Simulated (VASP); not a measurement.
InSb: geometry relaxation (part 2 of 2)

InSb (2 atoms in the cell); Kohn-Sham DFT of a periodic cell, PBE, VASP PAW PBE potentials, recommended, no spin polarisation (VASP 6.6.1); cutoff 200 eV, 8×8×8 k-mesh, Gaussian smearing of 0.02 eV. The structure derives from an entry of the Crystallography Open Database.

Geometry of the input (Å; fractional positions):
```
0.0000  3.2391  3.2391
3.2391  0.0000  3.2391
3.2391  3.2391  0.0000
In 0.0000  0.0000  0.0000
Sb 0.2500  0.2500  0.2500
```

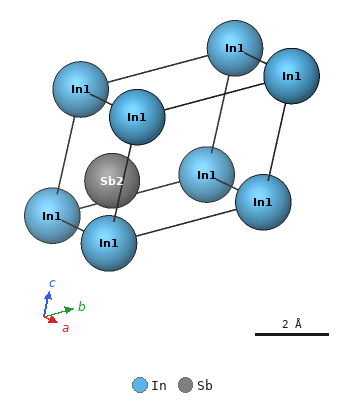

Fig. 1: The geometry at step 2, counting from 0 (spheres-only view of the cell of the calculation, seen slightly off an axis; atoms are numbered from 1 in the order of the input).

**Parts of OUTCAR, continued**
```
   k-points           NKPTS =     29   k-points in BZ     NKDIM =     29   number of bands    NBANDS=     13
   number of dos      NEDOS =    301   number of ions     NIONS =      2
   total plane-waves  NPLWV =  13824
   dimension x,y,z NGX =    24 NGY =   24 NGZ =   24
   dimension x,y,z NGXF=    48 NGYF=   48 NGZF=   48
   ions per type =               1   1
   NGX,Y,Z   is equivalent  to a cutoff of   8.71,  8.71,  8.71 a.u.
   NGXF,Y,Z  is equivalent  to a cutoff of  17.42, 17.42, 17.42 a.u.
 SYSTEM =  unknown system
   PREC   = accura    normal or accurate (medium, high low for compatibility)
   ISTART =      0    job   : 0-new  1-cont  2-samecut
   ICHARG =      2    charge: 1-file 2-atom 10-const
   ISPIN  =      1    spin polarized calculation?
   LNONCOLLINEAR =      F non collinear calculations
   LSORBIT =      F    spin-orbit coupling
   LASPH  =      T    aspherical Exc in radial PAW
   ENCUT  =  200.0 eV  14.70 Ry    3.83 a.u.   5.28  5.28  5.28*2*pi/ulx,y,z
   NELM   =     60;   NELMIN=  2; NELMDL= -5     # of ELM steps
   EDIFF  = 0.1E-06   stopping-criterion for ELM
   LREAL  =      F    real-space projection
   EDIFFG = -.2E-02   stopping-criterion for IOM
   NSW    =     80    number of steps for IOM
   IBRION =      2    ionic relax: 0-MD 1-quasi-New 2-CG
   NFREE  =      1    steps in history (QN), initial steepest desc. (CG)
   ISIF   =      3    stress and relaxation
   ISYM   =      2    0-nonsym 1-usesym 2-fastsym
   POTIM  = 0.5000    time-step for ionic-motion
   TEBEG  =    0.0;   TEEND  =   0.0 temperature during run
   PSTRESS=    0.0 pullay stress
   NELECT =      18.0000    total number of electrons
   NUPDOWN=      -1.0000    fix difference up-down
   EMIN   =  10.00;   EMAX   =-10.00  energy-range for DOS
   EFERMI =   0.00;   METHOD = LEGACY
   ISMEAR =     0;   SIGMA  =   0.02  broadening in eV -4-tet -1-fermi 0-gaus
   EFERMI_NEDOS =   21; number of points for ismear=-14 and -15
   IALGO  =     68    algorithm
   IMIX   =      4    mixing-type and parameters
     AMIX     =   0.40;   BMIX     =  1.00
     AMIX_MAG =   1.60;   BMIX_MAG =  1.00
  volume/ion in A,a.u.               =      33.98       229.33
  Fermi-wavevector in a.u.,A,eV,Ry     =   1.051311  1.986690 15.037912  1.105255
  Thomas-Fermi vector in A             =   2.186349
   LORBIT       =      0    0 simple, 1 ext, 2 COOP (PROOUT), +10 PAW based schemes
   GGA     = PE    functional components
   LHFCALC =     F    Hartree Fock is set to
   AEXX    =    0.0000 exact exchange contribution
   IVDW    =     0    specifies the selected vdW correction
   LEPSILON=     F    determine dielectric tensor
   LRPA    =     F    only Hartree local field effects (RPA)
 conjugate gradient relaxation of ions
 non-spin polarized calculation
 RMM-DIIS sequential band-by-band and
 Gauss-broadening in eV      SIGMA  =   0.02
  energy-cutoff  :      200.00
  volume of cell :       67.97
 maximum number of plane-waves:       445
 NGX is ok and might be reduce to    24
   NGX = 11   NGY = 11   NGZ = 11

--------------------------------------- Ionic step        1  -------------------------------------------

 number of electron      17.9999952 magnetization

 Free energy of the ion-electron system (eV)
  ---------------------------------------------------
  ext. energy  EPLUGINS =         0.00000000
  ---------------------------------------------------
  free energy    TOTEN  =        -6.78417642 eV

  energy without entropy =       -6.78411616  energy(sigma->0) =       -6.78414629

------------------------ aborting loop because EDIFF is reached ----------------------------------------

  FORCE on cell =-STRESS in cart. coord.  units (eV):
  Direction    XX          YY          ZZ          XY          YZ          ZX
  --------------------------------------------------------------------------------------
  -------------------------------------------------------------------------------------
  Total       -2.1494568     -2.1494568     -2.1494568      0.0000000     -0.0000000      0.0000000
  in kB      -50.6682902    -50.6682902    -50.6682902      0.0000000     -0.0000000      0.0000000
  external PRESSURE =     -50.6682902 kB  Pullay stress =       0.0000000 kB

 VOLUME and BASIS-vectors are now :
 -----------------------------------------------------------------------------
  energy-cutoff  :      200.00
  volume of cell :       67.97
      direct lattice vectors                 reciprocal lattice vectors
     0.000000000  3.239100000  3.239100000    -0.154363867  0.154363867  0.154363867
     3.239100000  0.000000000  3.239100000     0.154363867 -0.154363867  0.154363867
     3.239100000  3.239100000  0.000000000     0.154363867  0.154363867 -0.154363867

 POSITION                                       TOTAL-FORCE (eV/Angst)
 -----------------------------------------------------------------------------------
      0.00000      0.00000      0.00000        -0.000000     -0.000000     -0.000000
      1.61955      1.61955      1.61955         0.000000      0.000000      0.000000
 -----------------------------------------------------------------------------------
    total drift:                                0.000000      0.000000     -0.000000

  FREE ENERGIE OF THE ION-ELECTRON SYSTEM (eV)
  ---------------------------------------------------
  free  energy   TOTEN  =        -6.7841764160 eV

  energy  without entropy=       -6.7841161573  energy(sigma->0) =       -6.78414629

--------------------------------------- Ionic step        2  -------------------------------------------

 number of electron      17.9999967 magnetization

------------------------ aborting loop because EDIFF is reached ----------------------------------------

  FORCE on cell =-STRESS in cart. coord.  units (eV):
  Direction    XX          YY          ZZ          XY          YZ          ZX
  --------------------------------------------------------------------------------------
  -------------------------------------------------------------------------------------
  Total        4.5564480      4.5564480      4.5564480      0.0000000      0.0000000     -0.0000000
  in kB      126.0084578    126.0084578    126.0084578      0.0000000      0.0000000     -0.0000000
  external PRESSURE =     126.0084578 kB  Pullay stress =       0.0000000 kB

 VOLUME and BASIS-vectors are now :
 -----------------------------------------------------------------------------
  energy-cutoff  :      200.00
  volume of cell :       57.93
      direct lattice vectors                 reciprocal lattice vectors
     0.000000000  3.071159948  3.071159948    -0.162804936  0.162804936  0.162804936
     3.071159948 -0.000000000  3.071159948     0.162804936 -0.162804936  0.162804936
     3.071159948  3.071159948  0.000000000     0.162804936  0.162804936 -0.162804936

 POSITION                                       TOTAL-FORCE (eV/Angst)
 -----------------------------------------------------------------------------------
      6.14232      3.07116      3.07116         0.000000     -0.000000     -0.000000
      1.53558      1.53558      1.53558         0.000000      0.000000      0.000000
 -----------------------------------------------------------------------------------
    total drift:                               -0.000000     -0.000000     -0.000000

  FREE ENERGIE OF THE ION-ELECTRON SYSTEM (eV)
  ---------------------------------------------------
  free  energy   TOTEN  =        -6.5773423529 eV

  energy  without entropy=       -6.5773423529  energy(sigma->0) =       -6.57734235

--------------------------------------- Ionic step        3  -------------------------------------------

 number of electron      18.0000020 magnetization

------------------------ aborting loop because EDIFF is reached ----------------------------------------

  FORCE on cell =-STRESS in cart. coord.  units (eV):
  Direction    XX          YY          ZZ          XY          YZ          ZX
  --------------------------------------------------------------------------------------
  -------------------------------------------------------------------------------------
  Total       -0.0690845     -0.0690845     -0.0690845     -0.0000000     -0.0000000      0.0000000
  in kB       -1.7060952     -1.7060952     -1.7060952     -0.0000000     -0.0000000      0.0000000
  external PRESSURE =      -1.7060952 kB  Pullay stress =       0.0000000 kB

 VOLUME and BASIS-vectors are now :
 -----------------------------------------------------------------------------
  energy-cutoff  :      200.00
  volume of cell :       64.88
      direct lattice vectors                 reciprocal lattice vectors
     0.000000000  3.189230545  3.189230545    -0.156777628  0.156777628  0.156777628
     3.189230545 -0.000000000  3.189230545     0.156777628 -0.156777628  0.156777628
     3.189230545  3.189230545  0.000000000     0.156777628  0.156777628 -0.156777628

 POSITION                                       TOTAL-FORCE (eV/Angst)
 -----------------------------------------------------------------------------------
      0.00000      0.00000      0.00000        -0.000000      0.000000     -0.000000
      1.59462      1.59462      1.59462         0.000000     -0.000000      0.000000
 -----------------------------------------------------------------------------------
    total drift:                                0.000001      0.000001      0.000000

  FREE ENERGIE OF THE ION-ELECTRON SYSTEM (eV)
  ---------------------------------------------------
  free  energy   TOTEN  =        -6.8349055997 eV

  energy  without entropy=       -6.8349043994  energy(sigma->0) =       -6.83490500

--------------------------------------- Ionic step        4  -------------------------------------------

 number of electron      18.0000023 magnetization

 Free energy of the ion-electron system (eV)
  ---------------------------------------------------
  ext. energy  EPLUGINS =         0.00000000
  ---------------------------------------------------
  free energy    TOTEN  =        -6.83496487 eV

  energy without entropy =       -6.83496445  energy(sigma->0) =       -6.83496466

 E-fermi :   5.6864     XC(G=0):  -8.8943

 val. band max:        5.6385396130   @ k =   0.0000   0.0000   0.0000
 cond. band min:       5.7298127484   @ k =   0.0000   0.0000   0.0000
 fundamental gap:      0.0912731354
 Fermi energy:         5.6863981504

 k-point     1 :       0.0000    0.0000    0.0000
  band No.  band energies     occupation
      1      -9.1001      2.00000
      2      -9.1001      2.00000
      3      -9.1001      2.00000
      4      -9.0144      2.00000
      5      -9.0144      2.00000
      6      -5.4005      2.00000
      7       5.6385      1.99929
      8       5.6385      1.99929
      9       5.6385      1.99929
     10       5.7298      0.00214
     11       8.5899      0.00000
     12       8.5899      0.00000
     13       8.5899      0.00000

 k-point     2 :       0.1250    0.0000    0.0000
  band No.  band energies     occupation
      1      -9.1299      2.00000
      2      -9.1112      2.00000
      3      -9.1112      2.00000
      4      -9.0214      2.00000
      5      -9.0214      2.00000
      6      -5.2486      2.00000
      7       3.8098      2.00000
      8       5.4107      2.00000
      9       5.4107      2.00000
     10       6.7295      0.00000
     11       8.8971      0.00000
     12       8.8971      0.00000
     13       9.0364      0.00000

 k-point     3 :       0.2500    0.0000    0.0000
  band No.  band energies     occupation
      1      -9.1494      2.00000
      2      -9.1077      2.00000
      3      -9.1077      2.00000
      4      -9.0286      2.00000
      5      -9.0286      2.00000
      6      -4.8201      2.00000
      7       1.9330      2.00000
      8       4.9916      2.00000
      9       4.9916      2.00000
     10       6.6082      0.00000
     11       9.3614      0.00000
     12       9.3614      0.00000
     13      10.5440      0.00000

 k-point     4 :       0.3750    0.0000    0.0000
  band No.  band energies     occupation
      1      -9.1675      2.00000
      2      -9.1030      2.00000
      3      -9.1029      2.00000
      4      -9.0228      2.00000
      5      -9.0228      2.00000
      6      -4.2403      2.00000
      7       0.4278      2.00000
      8       4.6706      2.00000
      9       4.6706      2.00000
     10       6.3551      0.00000
     11       9.4768      0.00000
     12       9.4768      0.00000
     13      11.7644      0.00000

 k-point     5 :       0.5000    0.0000    0.0000
  band No.  band energies     occupation
      1      -9.1847      2.00000
      2      -9.1007      2.00000
      3      -9.1007      2.00000
      4      -9.0221      2.00000
      5      -9.0221      2.00000
      6      -3.9080      2.00000
      7      -0.2207      2.00000
      8       4.5552      2.00000
      9       4.5552      2.00000
     10       6.2597      0.00000
     11       9.4521      0.00000
     12       9.4521      0.00000
     13      11.7010      0.00000

 [... the levels of 18 k-points are left out ...]

 k-point    24 :      -0.3750    0.2500    0.1250
  band No.  band energies     occupation
      1      -9.1889      2.00000
      2      -9.0929      2.00000
      3      -9.0841      2.00000
      4      -9.0309      2.00000
      5      -9.0184      2.00000
      6      -3.6035      2.00000
      7      -0.1570      2.00000
      8       2.7895      2.00000
      9       3.8743      2.00000
     10       8.0147      0.00000
     11       9.0521      0.00000
     12      10.8137      0.00000
     13      11.9582      0.00000

 [... further k-points ...]

------------------------ aborting loop because EDIFF is reached ----------------------------------------

  FORCE on cell =-STRESS in cart. coord.  units (eV):
  Direction    XX          YY          ZZ          XY          YZ          ZX
  --------------------------------------------------------------------------------------
  -------------------------------------------------------------------------------------
  Total        0.0010390      0.0010390      0.0010390     -0.0000000      0.0000000      0.0000000
  in kB        0.0257026      0.0257026      0.0257026     -0.0000000      0.0000000      0.0000000
  external PRESSURE =       0.0257026 kB  Pullay stress =       0.0000000 kB

 VOLUME and BASIS-vectors are now :
 -----------------------------------------------------------------------------
  energy-cutoff  :      200.00
  volume of cell :       64.77
      direct lattice vectors                 reciprocal lattice vectors
     0.000000000  3.187467106  3.187467106    -0.156864364  0.156864364  0.156864364
     3.187467106 -0.000000000  3.187467106     0.156864364 -0.156864364  0.156864364
     3.187467106  3.187467106  0.000000000     0.156864364  0.156864364 -0.156864364

 POSITION                                       TOTAL-FORCE (eV/Angst)
 -----------------------------------------------------------------------------------
      6.37493      3.18747      3.18747        -0.000000     -0.000000     -0.000000
      1.59373      1.59373      1.59373         0.000000      0.000000      0.000000
 -----------------------------------------------------------------------------------
    total drift:                                0.000001      0.000001      0.000000

  FREE ENERGIE OF THE ION-ELECTRON SYSTEM (eV)
  ---------------------------------------------------
  free  energy   TOTEN  =        -6.8349648674 eV

  energy  without entropy=       -6.8349644539  energy(sigma->0) =       -6.83496466

 reached required accuracy - stopping structural energy minimisation
```

**CONTCAR**
```
InSb
   1.00000000000000
     0.0000000000000000    3.1874671056976811    3.1874671056976811
     3.1874671056976811   -0.0000000000000000    3.1874671056976811
     3.1874671056976811    3.1874671056976811    0.0000000000000000
  In              Sb
     1     1
Direct
     0.0000000000000000    1.0000000000000000    1.0000000000000000
     0.2500000000000000    0.2500000000000000    0.2500000000000000

  0.00000000E+00  0.00000000E+00  0.00000000E+00
  0.00000000E+00  0.00000000E+00  0.00000000E+00
```

**Trajectory as extended XYZ (Å, eV, eV/Å), 4 frames, from step=0 to step=3**
```
2
Lattice="0.0000 3.2391 3.2391 3.2391 0.0000 3.2391 3.2391 3.2391 0.0000" Properties=species:S:1:pos:R:3:forces:R:3 step=0 energy=-6.78418
In    0.0000    0.0000    0.0000    0.0000   0.0000   0.0000
Sb    1.6196    1.6196    1.6196    0.0000   0.0000   0.0000
2
Lattice="0.0000 3.0712 3.0712 3.0712 -0.0000 3.0712 3.0712 3.0712 0.0000" Properties=species:S:1:pos:R:3:forces:R:3 step=1 energy=-6.57734
In    6.1423    3.0712    3.0712    0.0000   0.0000   0.0000
Sb    1.5356    1.5356    1.5356    0.0000   0.0000   0.0000
2
Lattice="0.0000 3.1892 3.1892 3.1892 -0.0000 3.1892 3.1892 3.1892 0.0000" Properties=species:S:1:pos:R:3:forces:R:3 step=2 energy=-6.83491
In    0.0000    0.0000    0.0000    0.0000   0.0000   0.0000
Sb    1.5946    1.5946    1.5946    0.0000   0.0000   0.0000
2
Lattice="0.0000 3.1875 3.1875 3.1875 -0.0000 3.1875 3.1875 3.1875 0.0000" Properties=species:S:1:pos:R:3:forces:R:3 step=3 energy=-6.83496
In    6.3749    3.1875    3.1875    0.0000   0.0000   0.0000
Sb    1.5937    1.5937    1.5937    0.0000   0.0000   0.0000
```

**Key numbers**

```csv
quantity,value
outcome,converged
space group (tolerance 0.01 Å),F-43m (216)
electrons treated,18
free energy,−6.8350 eV
Fermi energy,5.686 eV
gap on the k-point mesh,0.09 eV
pressure,0.00 GPa
final volume,64.77 Å³
largest force (length of the vector) at the end,under 0.001 eV/Å
final cell,"a = 4.508 Å, b = 4.508 Å, c = 4.508 Å, α = 60.00°, β = 60.00°, γ = 60.00°"
wall time,57 s
peak memory,0.11 GiB
```

Hardware: one MPI rank of AMD EPYC 7R13 (Zen 3). The host was shared with other jobs.

A second look at the settings:

A setting needs another look in the VASP run above. ENCUT = 200 eV lies below the default cutoff (ENMAX) of the In_d potential. An incomplete basis shows most in the stress, where it acts as a false pressure (Pulay stress), and so also in a relaxed cell. The usual choice for stresses is about 1.3 times the largest ENMAX.

The run was repeated with this line in the INCAR, and nothing else changed:

```
ENCUT = 320
```

|  | first run | second run |
| --- | --- | --- |
| relaxed volume per atom (Å³) | 32.38 | 36.31 |
| relaxed length of the first cell vector (Å) | 4.508 | 4.683 |

With the change the relaxed volume per atom grows by 3.93 Å³ (12 %). As far as this setting goes, the second run's values are the better ones. The other settings and the input cell are as before, and weren't tested.

Both runs used VASP 6.6.1, the later one in a build with local bug fixes that don't change this comparison. The second took 40 s on one core of an Intel Xeon 6975P-C, on a shared host.

Launch command:

```sh
cat potpaw_PBE.64/In_d/POTCAR potpaw_PBE.64/Sb/POTCAR > POTCAR
mpirun -np 1 vasp_std > vasp.out
```
